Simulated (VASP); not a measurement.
**Geometry relaxation of MgO (part 3 of 3)**

MgO (2 atoms in the cell); Kohn-Sham DFT of a periodic cell, PBE, VASP PAW PBE potentials, recommended, no spin polarisation (VASP 6.6.1); cutoff 200 eV, 12×12×12 k-mesh, Gaussian smearing of 0.02 eV. The structure derives from an entry of the Crystallography Open Database.

Geometry of the input (Å; fractional positions):
```
-0.0000  1.8825  1.8825
1.8825  -0.0000  1.8825
1.8825  1.8825  0.0000
Mg 0.0000  0.0000  0.0000
O  0.5000  0.5000  0.5000
```

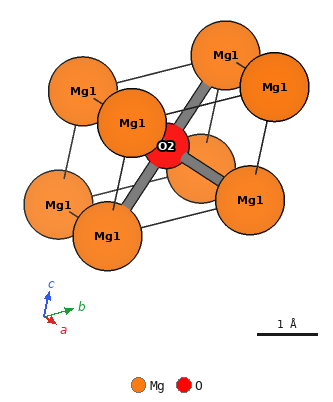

The geometry at step 7, counting from 0 (ball-and-stick view of the cell of the calculation, seen slightly off an axis; atoms are numbered from 1 in the order of the input).

### Parts of OUTCAR, continued
```
 POSITION                                       TOTAL-FORCE (eV/Angst)
 -----------------------------------------------------------------------------------
      3.65020      3.65020      3.65020        -0.000000      0.000000     -0.000000
      1.82510      1.82510      1.82510         0.000000     -0.000000      0.000000
 -----------------------------------------------------------------------------------
    total drift:                                0.000000      0.000000      0.000000

  FREE ENERGIE OF THE ION-ELECTRON SYSTEM (eV)
  ---------------------------------------------------
  free  energy   TOTEN  =       -11.4655669773 eV

  energy  without entropy=      -11.4655669773  energy(sigma->0) =      -11.46556698

  enthalpy is  TOTEN    =       -11.4192746515 eV   P V=        0.0462923258

[... ionic steps 4 to 12 ...]

--------------------------------------- Ionic step       13  -------------------------------------------

 number of electron       8.0000024 magnetization

------------------------ aborting loop because EDIFF is reached ----------------------------------------

  FORCE on cell =-STRESS in cart. coord.  units (eV):
  Direction    XX          YY          ZZ          XY          YZ          ZX
  --------------------------------------------------------------------------------------
  Ewald    -139.66836  -139.66836  -139.66836     0.00000     0.00000    -0.00000
  Hartree    36.51961    36.51961    36.51961     0.00000     0.00000     0.00000
  E(xc)     -39.39745   -39.39745   -39.39745    -0.00000    -0.00000    -0.00000
  Local     -31.28900   -31.28900   -31.28900     0.00002     0.00002     0.00002
  n-local   -20.53681   -22.02144   -18.23041    -0.32625     0.25410    -0.14447
  augment     6.75349     6.75349     6.75349     0.00009     0.00009     0.00009
  Kinetic   157.73096   157.45394   152.86551     5.90037    -3.88300     2.62142
  Fock        0.00000     0.00000     0.00000     0.00000     0.00000     0.00000
  -------------------------------------------------------------------------------------
  Total       -0.0286401     -0.0286401     -0.0286401      0.0000000     -0.0000000      0.0000000
  in kB       -3.9316340     -3.9316340     -3.9316340      0.0000000     -0.0000000      0.0000000
  external PRESSURE =     -10.0316340 kB  Pullay stress =       6.1000000 kB

 VOLUME and BASIS-vectors are now :
 -----------------------------------------------------------------------------
  energy-cutoff  :      200.00
  volume of cell :       11.67
      direct lattice vectors                 reciprocal lattice vectors
     0.000000000  1.800365070  1.800365070    -0.277721451  0.277721451  0.277721451
     1.800365070  0.000000000  1.800365070     0.277721451 -0.277721451  0.277721451
     1.800365070  1.800365070 -0.000000000     0.277721451  0.277721451 -0.277721451

 POSITION                                       TOTAL-FORCE (eV/Angst)
 -----------------------------------------------------------------------------------
      1.80037      0.00000      1.80037         0.000000      0.000000      0.000000
      1.80037      1.80037      1.80037        -0.000000     -0.000000     -0.000000
 -----------------------------------------------------------------------------------
    total drift:                                0.000000      0.000000      0.000000

  FREE ENERGIE OF THE ION-ELECTRON SYSTEM (eV)
  ---------------------------------------------------
  free  energy   TOTEN  =       -11.5317454137 eV

  energy  without entropy=      -11.5317454137  energy(sigma->0) =      -11.53174541

  enthalpy is  TOTEN    =       -11.4873098204 eV   P V=        0.0444355933

--------------------------------------- Ionic step       14  -------------------------------------------

 number of electron       8.0000024 magnetization

------------------------ aborting loop because EDIFF is reached ----------------------------------------

  FORCE on cell =-STRESS in cart. coord.  units (eV):
  Direction    XX          YY          ZZ          XY          YZ          ZX
  --------------------------------------------------------------------------------------
  Ewald    -139.70024  -139.70024  -139.70024     0.00000     0.00000     0.00000
  Hartree    36.51285    36.51285    36.51285     0.00000     0.00000     0.00000
  E(xc)     -39.40461   -39.40461   -39.40461    -0.00000    -0.00000    -0.00000
  Local     -31.25487   -31.25487   -31.25487     0.00002     0.00002     0.00002
  n-local   -20.51638   -22.00231   -18.21082    -0.32402     0.25228    -0.14331
  augment     6.75530     6.75530     6.75530     0.00009     0.00009     0.00009
  Kinetic   157.75345   157.47575   152.88848     5.90283    -3.88395     2.62208
  Fock        0.00000     0.00000     0.00000     0.00000     0.00000     0.00000
  -------------------------------------------------------------------------------------
  Total        0.0250767      0.0250767      0.0250767      0.0000000     -0.0000000      0.0000000
  in kB        3.4448240      3.4448240      3.4448240      0.0000000     -0.0000000      0.0000000
  external PRESSURE =      -2.6551760 kB  Pullay stress =       6.1000000 kB

 VOLUME and BASIS-vectors are now :
 -----------------------------------------------------------------------------
  energy-cutoff  :      200.00
  volume of cell :       11.66
      direct lattice vectors                 reciprocal lattice vectors
     0.000000000  1.799954157  1.799954157    -0.277784853  0.277784853  0.277784853
     1.799954157  0.000000000  1.799954157     0.277784853 -0.277784853  0.277784853
     1.799954157  1.799954157 -0.000000000     0.277784853  0.277784853 -0.277784853

 POSITION                                       TOTAL-FORCE (eV/Angst)
 -----------------------------------------------------------------------------------
      0.00000      0.00000      0.00000         0.000000      0.000000      0.000000
      1.79995      1.79995      1.79995        -0.000000     -0.000000     -0.000000
 -----------------------------------------------------------------------------------
    total drift:                                0.000000      0.000000      0.000000

  FREE ENERGIE OF THE ION-ELECTRON SYSTEM (eV)
  ---------------------------------------------------
  free  energy   TOTEN  =       -11.5317475366 eV

  energy  without entropy=      -11.5317475366  energy(sigma->0) =      -11.53174754

  enthalpy is  TOTEN    =       -11.4873423622 eV   P V=        0.0444051745

--------------------------------------- Ionic step       15  -------------------------------------------

 number of electron       8.0000024 magnetization

 Free energy of the ion-electron system (eV)
  ---------------------------------------------------
  Ewald energy   TEWEN  =      -419.13503610
  -Hartree energ DENC   =      -109.53105476
  -exchange      EXHF   =         0.00000000
  -V(xc)+E(xc)   XCENC  =       -17.41194539
  PAW double counting   =       912.82255888     -862.45683944
  entropy T*S    EENTRO =        -0.00000000
  eigenvalues    EBANDS =         5.62299390
  Solvation  Ediel_sol  =         0.00000000
  ext. energy  EPLUGINS =         0.00000000
  ---------------------------------------------------
  free energy    TOTEN  =       -11.53173930 eV

  energy without entropy =      -11.53173930  energy(sigma->0) =      -11.53173930

 E-fermi :   8.9092     XC(G=0): -13.5077     alpha+bet :-21.0861

 val. band max:        8.6737778537   @ k =   0.0000   0.0000   0.0000
 cond. band min:      17.1240499571   @ k =   0.5000   0.5000   0.0000
 fundamental gap:      8.4502721034
 Fermi energy:         8.9091748912

 k-point     1 :       0.0000    0.0000    0.0000
  band No.  band energies     occupation
      1     -13.0637      2.00000
      2       8.6737      2.00000
      3       8.6738      2.00000
      4       8.6738      2.00000
      5      18.4104      0.00000
      6      26.5189      0.00000
      7      26.5189      0.00000
      8      26.5189      0.00000

 k-point     2 :       0.0833    0.0000    0.0000
  band No.  band energies     occupation
      1     -12.9522      2.00000
      2       7.4661      2.00000
      3       8.4141      2.00000
      4       8.4142      2.00000
      5      18.8804      0.00000
      6      25.3841      0.00000
      7      26.8057      0.00000
      8      26.8058      0.00000

 k-point     3 :       0.1667    0.0000    0.0000
  band No.  band energies     occupation
      1     -12.6053      2.00000
      2       5.5778      2.00000
      3       7.5484      2.00000
      4       7.5485      2.00000
      5      19.6755      0.00000
      6      24.1044      0.00000
      7      27.6236      0.00000
      8      27.6236      0.00000

 k-point     4 :       0.2500    0.0000    0.0000
  band No.  band energies     occupation
      1     -11.9917      2.00000
      2       3.8223      2.00000
      3       7.1393      2.00000
      4       7.1393      2.00000
      5      19.8461      0.00000
      6      24.2962      0.00000
      7      28.6632      0.00000
      8      28.6632      0.00000

 k-point     5 :       0.3333    0.0000    0.0000
  band No.  band energies     occupation
      1     -11.2463      2.00000
      2       2.2434      2.00000
      3       6.8347      2.00000
      4       6.8348      2.00000
      5      19.4919      0.00000
      6      25.6859      0.00000
      7      29.4086      0.00000
      8      29.4086      0.00000

 [... the levels of 18 k-points are left out ...]

 k-point    24 :      -0.4167    0.1667    0.0000
  band No.  band energies     occupation
      1     -10.3190      2.00000
      2       1.0161      2.00000
      3       4.9232      2.00000
      4       6.2274      2.00000
      5      20.6128      0.00000
      6      25.2468      0.00000
      7      28.9349      0.00000
      8      31.1029      0.00000

 [... further k-points ...]

------------------------ aborting loop because EDIFF is reached ----------------------------------------

  FORCE on cell =-STRESS in cart. coord.  units (eV):
  Direction    XX          YY          ZZ          XY          YZ          ZX
  --------------------------------------------------------------------------------------
  Ewald    -139.71171  -139.71171  -139.71171    -0.00000    -0.00000    -0.00000
  Hartree    36.51040    36.51040    36.51040     0.00000     0.00000     0.00000
  E(xc)     -39.40719   -39.40719   -39.40719    -0.00000    -0.00000    -0.00000
  Local     -31.24257   -31.24257   -31.24257     0.00002     0.00002     0.00002
  n-local   -20.50900   -21.99539   -18.20374    -0.32322     0.25162    -0.14289
  augment     6.75594     6.75594     6.75594     0.00009     0.00009     0.00009
  Kinetic   157.76151   157.48356   152.89670     5.90372    -3.88428     2.62232
  Fock        0.00000     0.00000     0.00000     0.00000     0.00000     0.00000
  -------------------------------------------------------------------------------------
  Total        0.0443810      0.0443810      0.0443810      0.0000000      0.0000000      0.0000000
  in kB        6.0981791      6.0981791      6.0981791      0.0000000      0.0000000      0.0000000
  external PRESSURE =      -0.0018209 kB  Pullay stress =       6.1000000 kB

 VOLUME and BASIS-vectors are now :
 -----------------------------------------------------------------------------
  energy-cutoff  :      200.00
  volume of cell :       11.66
      direct lattice vectors                 reciprocal lattice vectors
     0.000000000  1.799806385  1.799806385    -0.277807660  0.277807660  0.277807660
     1.799806385  0.000000000  1.799806385     0.277807660 -0.277807660  0.277807660
     1.799806385  1.799806385 -0.000000000     0.277807660  0.277807660 -0.277807660

 POSITION                                       TOTAL-FORCE (eV/Angst)
 -----------------------------------------------------------------------------------
      1.79981      0.00000      1.79981        -0.000000      0.000000      0.000000
      1.79981      1.79981      1.79981         0.000000     -0.000000     -0.000000
 -----------------------------------------------------------------------------------
    total drift:                                0.000000      0.000000      0.000000

  FREE ENERGIE OF THE ION-ELECTRON SYSTEM (eV)
  ---------------------------------------------------
  free  energy   TOTEN  =       -11.5317392973 eV

  energy  without entropy=      -11.5317392973  energy(sigma->0) =      -11.53173930

  enthalpy is  TOTEN    =       -11.4873450586 eV   P V=        0.0443942387

 reached required accuracy - stopping structural energy minimisation
```

### CONTCAR
```
MgO
   1.00000000000000
     0.0000000000000000    1.7998063853078476    1.7998063853078476
     1.7998063853078476    0.0000000000000000    1.7998063853078476
     1.7998063853078476    1.7998063853078476   -0.0000000000000000
  Mg              O
     1     1
Direct
     0.0000000000000000    1.0000000000000000    0.0000000000000000
     0.5000000000000000    0.5000000000000000    0.5000000000000000

  0.00000000E+00  0.00000000E+00  0.00000000E+00
  0.00000000E+00  0.00000000E+00  0.00000000E+00
```

### Trajectory as extended XYZ (Å, eV, eV/Å), 15 frames, from step=0 to step=14
```
2
Lattice="0.0000 1.8825 1.8825 1.8825 0.0000 1.8825 1.8825 1.8825 0.0000" Properties=species:S:1:pos:R:3:forces:R:3 step=0 energy=-10.85195
Mg    0.0000    0.0000    0.0000    0.0000   0.0000   0.0000
O     1.8825    1.8825    1.8825    0.0000   0.0000   0.0000
2
Lattice="-0.0000 1.4297 1.4297 1.4297 0.0000 1.4297 1.4297 1.4297 0.0000" Properties=species:S:1:pos:R:3:forces:R:3 step=1 energy=12.08998
Mg    0.0000    0.0000    0.0000    0.0000   0.0000   0.0000
O     1.4297    1.4297    1.4297    0.0000   0.0000   0.0000
2
Lattice="-0.0000 1.8251 1.8251 1.8251 0.0000 1.8251 1.8251 1.8251 0.0000" Properties=species:S:1:pos:R:3:forces:R:3 step=2 energy=-11.46557
Mg    3.6502    3.6502    3.6502    0.0000   0.0000   0.0000
O     1.8251    1.8251    1.8251    0.0000   0.0000   0.0000
2
Lattice="-0.0000 1.8091 1.8091 1.8091 0.0000 1.8091 1.8091 1.8091 0.0000" Properties=species:S:1:pos:R:3:forces:R:3 step=3 energy=-11.52315
Mg    0.0000    0.0000    0.0000    0.0000   0.0000   0.0000
O     1.8091    1.8091    1.8091    0.0000   0.0000   0.0000
2
Lattice="-0.0000 1.7997 1.7997 1.7997 0.0000 1.7997 1.7997 1.7997 0.0000" Properties=species:S:1:pos:R:3:forces:R:3 step=4 energy=-11.53173
Mg    0.0000    0.0000    0.0000    0.0000   0.0000   0.0000
O     1.7997    1.7997    1.7997    0.0000   0.0000   0.0000
2
Lattice="-0.0000 1.8014 1.8014 1.8014 0.0000 1.8014 1.8014 1.8014 0.0000" Properties=species:S:1:pos:R:3:forces:R:3 step=5 energy=-11.53158
Mg    0.0000    0.0000    0.0000    0.0000   0.0000   0.0000
O     1.8014    1.8014    1.8014    0.0000   0.0000   0.0000
2
Lattice="0.0000 1.8012 1.8012 1.8012 0.0000 1.8012 1.8012 1.8012 -0.0000" Properties=species:S:1:pos:R:3:forces:R:3 step=6 energy=-11.53162
Mg    3.6024    1.8012    1.8012    0.0000   0.0000   0.0000
O     1.8012    1.8012    1.8012    0.0000   0.0000   0.0000
2
Lattice="0.0000 1.8008 1.8008 1.8008 0.0000 1.8008 1.8008 1.8008 -0.0000" Properties=species:S:1:pos:R:3:forces:R:3 step=7 energy=-11.53171
Mg    0.0000    0.0000    0.0000    0.0000   0.0000   0.0000
O     1.8008    1.8008    1.8008    0.0000   0.0000   0.0000
2
Lattice="0.0000 1.8008 1.8008 1.8008 0.0000 1.8008 1.8008 1.8008 -0.0000" Properties=species:S:1:pos:R:3:forces:R:3 step=8 energy=-11.53171
Mg    1.8008    0.0000    1.8008    0.0000   0.0000   0.0000
O     1.8008    1.8008    1.8008    0.0000   0.0000   0.0000
2
Lattice="0.0000 1.8007 1.8007 1.8007 0.0000 1.8007 1.8007 1.8007 -0.0000" Properties=species:S:1:pos:R:3:forces:R:3 step=9 energy=-11.53171
Mg    0.0000    0.0000    0.0000    0.0000   0.0000   0.0000
O     1.8007    1.8007    1.8007    0.0000   0.0000   0.0000
2
Lattice="0.0000 1.8007 1.8007 1.8007 0.0000 1.8007 1.8007 1.8007 -0.0000" Properties=species:S:1:pos:R:3:forces:R:3 step=10 energy=-11.53172
Mg    1.8007    0.0000    1.8007    0.0000   0.0000   0.0000
O     1.8007    1.8007    1.8007    0.0000   0.0000   0.0000
2
Lattice="0.0000 1.8006 1.8006 1.8006 0.0000 1.8006 1.8006 1.8006 -0.0000" Properties=species:S:1:pos:R:3:forces:R:3 step=11 energy=-11.53173
Mg    0.0000    0.0000    0.0000    0.0000   0.0000   0.0000
O     1.8006    1.8006    1.8006    0.0000   0.0000   0.0000
2
Lattice="0.0000 1.8004 1.8004 1.8004 0.0000 1.8004 1.8004 1.8004 -0.0000" Properties=species:S:1:pos:R:3:forces:R:3 step=12 energy=-11.53175
Mg    1.8004    0.0000    1.8004    0.0000   0.0000   0.0000
O     1.8004    1.8004    1.8004    0.0000   0.0000   0.0000
2
Lattice="0.0000 1.8000 1.8000 1.8000 0.0000 1.8000 1.8000 1.8000 -0.0000" Properties=species:S:1:pos:R:3:forces:R:3 step=13 energy=-11.53175
Mg    0.0000    0.0000    0.0000    0.0000   0.0000   0.0000
O     1.8000    1.8000    1.8000    0.0000   0.0000   0.0000
2
Lattice="0.0000 1.7998 1.7998 1.7998 0.0000 1.7998 1.7998 1.7998 -0.0000" Properties=species:S:1:pos:R:3:forces:R:3 step=14 energy=-11.53174
Mg    1.7998    0.0000    1.7998    0.0000   0.0000   0.0000
O     1.7998    1.7998    1.7998    0.0000   0.0000   0.0000
```

Run time: the PBE cell relaxation behind this (2 atoms in its input) took 57 s on one MPI rank of AMD EPYC 7R43 (Zen 3). Launch command: `mpirun -np 1 vasp_std > vasp.out`. The host was shared with other jobs.

A closer look at the VASP input:

A setting needs another look in the VASP run above. ENCUT = 200 eV lies below the default cutoff (ENMAX) of the O potential. An incomplete basis shows most in the stress, where it acts as a false pressure (Pulay stress), and so also in a relaxed cell. The usual choice for stresses is about 1.3 times the largest ENMAX.

So the calculation was run again with this line in the INCAR, and nothing else changed:

```
ENCUT = 520
```

|  | first run | second run |
| --- | --- | --- |
| relaxed volume per atom (Å³) | 5.83 | 9.34 |
| relaxed length of the first cell vector (Å) | 2.545 | 2.978 |
| gap on the k mesh (eV) | 8.45 | 4.74 |

With the change the relaxed volume per atom grows by 3.51 Å³ (60 %) and the gap falls by 3.71 eV. As far as this setting goes, the second run's values are the better ones. But the second run ends far from its input cell, whose plane waves it kept, so it should be relaxed again from there. The other settings and the input cell are as before, and weren't tested.

Both runs used VASP 6.6.1, the later one in a build with local bug fixes that don't change this comparison. The second took 28 s on one core of an Intel Xeon 6975P-C, on a shared host.
